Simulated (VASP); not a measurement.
## Born-charge calculation of ZnSe (part 2 of 2)

ZnSe (2 atoms in the cell); Kohn-Sham DFT of a periodic cell, PBE, VASP PAW PBE potentials, recommended, no spin polarisation (VASP 6.6.1); cutoff 200 eV, 10×10×10 k-mesh, Gaussian smearing of 0.02 eV. The structure derives from an entry of the Crystallography Open Database.

Geometry of the input (Å; fractional positions):
```
0.0000  2.6379  2.6379
2.6379  0.0000  2.6379
2.6379  2.6379  -0.0000
Zn 1.0000  1.0000  0.0000
Se 0.2500  0.2500  0.2500
```

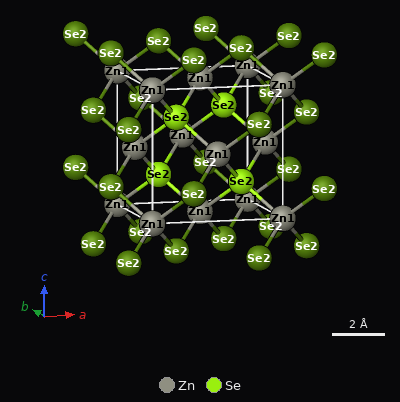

Figure 1. The input geometry (ball-and-stick view of the cell 4 times as large as that of the calculation, set on its symmetry axes, seen slightly off an axis; neighbours outside the cell are drawn fainter; atoms are numbered from 1 in the order of the input). An atom can appear more than once, as a periodic image.

Parts of OUTCAR, continued:
```
 k-point     4 :       0.3000    0.0000    0.0000
  band No.  band energies     occupation
      1     -10.4651      2.00000
      2      -4.3074      2.00000
      3      -4.3074      2.00000
      4      -4.3029      2.00000
      5      -3.8662      2.00000
      6      -3.8662      2.00000
      7      -0.8799      2.00000
      8       2.7978      2.00000
      9       2.7978      2.00000
     10       6.8546      0.00000
     11      10.1750      0.00000
     12      10.1750      0.00000
     13      11.6960      0.00000

 k-point     5 :       0.4000    0.0000    0.0000
  band No.  band energies     occupation
      1     -10.1297      2.00000
      2      -4.2905      2.00000
      3      -4.2905      2.00000
      4      -4.0419      2.00000
      5      -3.8747      2.00000
      6      -3.8747      2.00000
      7      -2.2927      2.00000
      8       2.5312      2.00000
      9       2.5312      2.00000
     10       6.6615      0.00000
     11      10.0488      0.00000
     12      10.0488      0.00000
     13      12.5669      0.00000

 [... the levels of 18 k-points are left out ...]

 k-point    24 :       0.4000    0.3000    0.0000
  band No.  band energies     occupation
      1      -9.9533      2.00000
      2      -4.4412      2.00000
      3      -4.1518      2.00000
      4      -4.1291      2.00000
      5      -3.8643      2.00000
      6      -3.8094      2.00000
      7      -1.1656      2.00000
      8       0.8756      2.00000
      9       1.1789      2.00000
     10       6.8573      0.00000
     11       7.9305      0.00000
     12      12.8217      0.00000
     13      13.6917      0.00000

 [... further k-points ...]

  FORCE on cell =-STRESS in cart. coord.  units (eV):
  Direction    XX          YY          ZZ          XY          YZ          ZX
  --------------------------------------------------------------------------------------
  -------------------------------------------------------------------------------------
  Total       -2.7360560     -2.7360560     -2.7360560      0.0000000     -0.0000000      0.0000000
  in kB     -119.4139166   -119.4139166   -119.4139166      0.0000000     -0.0000000      0.0000000
  external PRESSURE =    -119.4139166 kB  Pullay stress =       0.0000000 kB

 VOLUME and BASIS-vectors are now :
 -----------------------------------------------------------------------------
  energy-cutoff  :      200.00
  volume of cell :       36.71
      direct lattice vectors                 reciprocal lattice vectors
     0.000000000  2.637850685  2.637850685    -0.189548257  0.189548257  0.189548257
     2.637850685  0.000000000  2.637850685     0.189548257 -0.189548257  0.189548257
     2.637850685  2.637850685  0.000000000     0.189548257  0.189548257 -0.189548257

 POSITION                                       TOTAL-FORCE (eV/Angst)
 -----------------------------------------------------------------------------------
      0.00000      0.00000      0.00000         0.000000     -0.000000      0.000000
      1.31893      1.31893      1.31893        -0.000000      0.000000     -0.000000
 -----------------------------------------------------------------------------------
    total drift:                                0.000002      0.000002      0.000008

  FREE ENERGIE OF THE ION-ELECTRON SYSTEM (eV)
  ---------------------------------------------------
  free  energy   TOTEN  =        -4.9104057082 eV

  energy  without entropy=       -4.9104057082  energy(sigma->0) =       -4.91040571

 HEAD OF MICROSCOPIC STATIC DIELECTRIC TENSOR (INDEPENDENT PARTICLE, excluding Hartree and local field effects)
 ------------------------------------------------------
           7.385095    -0.000000    -0.000000
           0.000000     7.385095     0.000000
          -0.000000     0.000000     7.385095
 ------------------------------------------------------

 Free energy of the ion-electron system (eV)
  ---------------------------------------------------
  ---------------------------------------------------
  free energy    TOTEN  =        -0.65567510 eV

  energy without entropy =       -0.65567510

------------------------ aborting loop because EDIFF is reached ----------------------------------------

--------------------------------------- Ionic step        2  -------------------------------------------

------------------------ aborting loop because EDIFF is reached ----------------------------------------

--------------------------------------- Ionic step        3  -------------------------------------------

------------------------ aborting loop because EDIFF is reached ----------------------------------------

 PIEZOELECTRIC TENSOR FIELD DIRECTION 3  (e Angst)
 -----------------------------------------------------------------------------
    -0.00103 -1.40734  0.00000           ( -0.00000  0.02791  0.00000)
    -1.40734 -0.00103  0.00000           (  0.02791 -0.00000  0.00000)
     0.00000  0.00000 -0.00047           (  0.00000  0.00000 -0.00000)

 PIEZOELECTRIC TENSOR FIELD DIRECTION 3  (C/m^2)
 -----------------------------------------------------------------------------
    -0.00045 -0.61423  0.00000
    -0.61423 -0.00045  0.00000
     0.00000  0.00000 -0.00020

--------------------------------------- Ionic step        4  -------------------------------------------

------------------------ aborting loop because EDIFF is reached ----------------------------------------

[... ionic steps 5 to 6 ...]

--------------------------------------- Ionic step        7  -------------------------------------------

 Free energy of the ion-electron system (eV)
  ---------------------------------------------------
  ---------------------------------------------------
  free energy    TOTEN  =        -0.08118661 eV

  energy without entropy =       -0.08118661

------------------------ aborting loop because EDIFF is reached ----------------------------------------

 INTERNAL STRAIN TENSOR  FOR ION    2  DIRECTION 1   (eV/Angst):
 -----------------------------------------------------------------------------
     0.01174  0.00000  0.00000
     0.00000  0.00029-15.92011
     0.00000-15.92011  0.00029

 MACROSCOPIC STATIC DIELECTRIC TENSOR (including local field effects in DFT)
 ------------------------------------------------------
           7.002528     0.000000    -0.000000
          -0.000000     7.002528     0.000000
           0.000000     0.000000     7.002528
 ------------------------------------------------------

 PIEZOELECTRIC TENSOR (including local field effects)  for field in x, y, z        (e  Angst)
          XX          YY          ZZ          XY          YZ          ZX
  --------------------------------------------------------------------------------
  x     0.00000     0.00000    -0.00000     0.00000    -1.41945     0.00000
  y     0.00000     0.00000     0.00000     0.00000     0.00000    -1.41945
  z     0.00000    -0.00000    -0.00000    -1.41945     0.00000     0.00000

 PIEZOELECTRIC TENSOR (including local field effects)  for field in x, y, z        (C/m^2)
          XX          YY          ZZ          XY          YZ          ZX
  --------------------------------------------------------------------------------
  x     0.00000     0.00000    -0.00000     0.00000    -0.61951     0.00000
  y     0.00000     0.00000     0.00000     0.00000     0.00000    -0.61951
  z     0.00000    -0.00000    -0.00000    -0.61951     0.00000     0.00000

 BORN EFFECTIVE CHARGES (including local field effects) (in |e|, cummulative output)
 ---------------------------------------------------------------------------------
 ion    1
    1     1.77602     0.00000    -0.00000
    2    -0.00000     1.77602     0.00000
    3     0.00000     0.00000     1.77602
 ion    2
    1    -1.77602    -0.00000     0.00000
    2     0.00000    -1.77602     0.00000
    3    -0.00000    -0.00000    -1.77602

 INTERNAL STRAIN TENSOR FOR ION    2 for displacements in x,y,z  (eV/Angst):
          X           Y           Z          XY          YZ          ZX
  --------------------------------------------------------------------------------
  x     0.00000     0.00000     0.00000     0.00000   -15.92011     0.00000
  y     0.00000     0.00000     0.00000     0.00000     0.00000   -15.92011
  z     0.00000     0.00000     0.00000   -15.92011     0.00000     0.00000

 SECOND DERIVATIVES (NOT SYMMETRIZED)
 ------------------------------------
               1X          1Y          1Z          2X          2Y          2Z
  1X   -11.623208    0.000000    0.000000   11.623208    0.000000    0.000000
  1Y     0.000000  -11.623208    0.000000    0.000000   11.623208    0.000000
  1Z     0.000000    0.000000  -11.623208    0.000000    0.000000   11.623208
  2X    11.473059    0.000000    0.000000  -11.473059    0.000000    0.000000
  2Y     0.000000   11.473059    0.000000    0.000000  -11.473059    0.000000
  2Z     0.000000    0.000000   11.473059    0.000000    0.000000  -11.473059

 Eigenvectors and eigenvalues of the dynamical matrix
 ----------------------------------------------------

   1 f  =    8.885681 THz    55.830381 2PiTHz  296.394417 cm-1    36.748208 meV
             X         Y         Z           dx          dy          dz
      0.000000  0.000000  0.000000     0.000000    0.741770    0.000000
      1.318925  1.318925  1.318925     0.000000   -0.670654    0.000000

   2 f  =    8.885681 THz    55.830381 2PiTHz  296.394417 cm-1    36.748208 meV
             X         Y         Z           dx          dy          dz
      0.000000  0.000000  0.000000     0.741770    0.000000    0.000000
      1.318925  1.318925  1.318925    -0.670654    0.000000    0.000000

   3 f  =    8.885681 THz    55.830381 2PiTHz  296.394417 cm-1    36.748208 meV
             X         Y         Z           dx          dy          dz
      0.000000  0.000000  0.000000     0.000000    0.000000    0.741770
      1.318925  1.318925  1.318925     0.000000    0.000000   -0.670654

   4 f/i=    0.028737 THz     0.180561 2PiTHz    0.958571 cm-1     0.118848 meV
             X         Y         Z           dx          dy          dz
      0.000000  0.000000  0.000000    -0.670654    0.000000    0.000000
      1.318925  1.318925  1.318925    -0.741770    0.000000    0.000000

   5 f/i=    0.028737 THz     0.180561 2PiTHz    0.958571 cm-1     0.118848 meV
             X         Y         Z           dx          dy          dz
      0.000000  0.000000  0.000000     0.000000   -0.670654    0.000000
      1.318925  1.318925  1.318925     0.000000   -0.741770    0.000000

   6 f/i=    0.028737 THz     0.180561 2PiTHz    0.958571 cm-1     0.118848 meV
             X         Y         Z           dx          dy          dz
      0.000000  0.000000  0.000000     0.000000    0.000000   -0.670654
      1.318925  1.318925  1.318925     0.000000    0.000000   -0.741770

--------------------------------------------------------------------------------------------------------

 MACROSCOPIC STATIC DIELECTRIC TENSOR IONIC CONTRIBUTION
 ------------------------------------------------------
           1.346353    -0.000000     0.000000
          -0.000000     1.346353    -0.000000
           0.000000    -0.000000     1.346353
 ------------------------------------------------------

 ELASTIC MODULI CONTR FROM IONIC RELAXATION (kBar)
 Direction    XX          YY          ZZ          XY          YZ          ZX
 --------------------------------------------------------------------------------
 XX          -0.0000     -0.0000      0.0000     -0.0000      0.0000     -0.0000
 YY          -0.0000     -0.0000     -0.0000     -0.0000     -0.0000     -0.0000
 ZZ           0.0000     -0.0000     -0.0000      0.0000     -0.0000     -0.0000
 XY          -0.0000     -0.0000      0.0000   -957.1181     -0.0000      0.0000
 YZ           0.0000     -0.0000     -0.0000     -0.0000   -957.1181      0.0000
 ZX          -0.0000     -0.0000     -0.0000      0.0000      0.0000   -957.1181
 --------------------------------------------------------------------------------

 PIEZOELECTRIC TENSOR IONIC CONTR  for field in x, y, z        (C/m^2)
          XX          YY          ZZ          XY          YZ          ZX
  --------------------------------------------------------------------------------
  x    -0.00000     0.00000     0.00000     0.00000     1.06816    -0.00000
  y     0.00000     0.00000     0.00000    -0.00000    -0.00000     1.06816
  z     0.00000     0.00000    -0.00000     1.06816     0.00000    -0.00000
```

CONTCAR:
```
ZnSe
   1.00000000000000
     0.0000000000000000    2.6378506848000001    2.6378506848000001
     2.6378506848000001    0.0000000000000000    2.6378506848000001
     2.6378506848000001    2.6378506848000001    0.0000000000000000
  Zn              Se
     1     1
Direct
     0.0000000000000000    0.0000000000000000    0.0000000000000000
     0.2500000000000000    0.2500000000000000    0.2500000000000000

  0.00000000E+00  0.00000000E+00  0.00000000E+00
  0.00000000E+00  0.00000000E+00  0.00000000E+00
```

Results in brief:

| quantity | value |
| --- | --- |
| outcome | converged |
| space group (tolerance 0.01 Å) | F-43m (216) |
| electrons treated | 18 |
| gap on the k-point mesh | 2.31 eV |
| ε∞ (xx, yy, zz) | 7.00, 7.00, 7.00 |
| hardware | 1 thread of AMD EPYC (Zen 3), 1656 GiB of memory available, shared host |
| wall time | 2.8 min |
| peak memory | 0.14 GiB |

Follow-up:

There is a fault in the input of the VASP run above. ENCUT = 200 eV lies below the default cutoff (ENMAX) of the Zn potential. An incomplete basis shows most in the stress, where it acts as a false pressure (Pulay stress), and so also in a relaxed cell. The usual choice for stresses is about 1.3 times the largest ENMAX.

So the calculation was run again with this line in the INCAR, and nothing else changed:

```
ENCUT = 360
```

|  | first run | second run |
| --- | --- | --- |
| gap on the k mesh (eV) | 2.31 | 2.23 |
| electronic dielectric constant, mean of the diagonal | 7.00 | 7.06 |
| largest Born charge in size, mean of the diagonal (e) | 1.78 | 1.72 |
| lowest mode of the calculated cell (cm⁻¹) | -1 | 0 |
| highest mode of the calculated cell (cm⁻¹) | 296 | 292 |

A negative frequency stands for an imaginary one. With the change the largest Born charge falls by 0.06 e and the gap falls by 0.08 eV. As far as this setting goes, the second run's values are the better ones. The other settings and the input cell are as before, and weren't tested.

Both runs used VASP 6.6.1, the later one in a build with local bug fixes that don't change this comparison. The second took 217 s on one core of an Intel Xeon Platinum 8375C, on a shared host.

Launch command:

```sh
cat potpaw_PBE.64/Zn/POTCAR potpaw_PBE.64/Se/POTCAR > POTCAR
mpirun -np 1 vasp_std > vasp.out
```
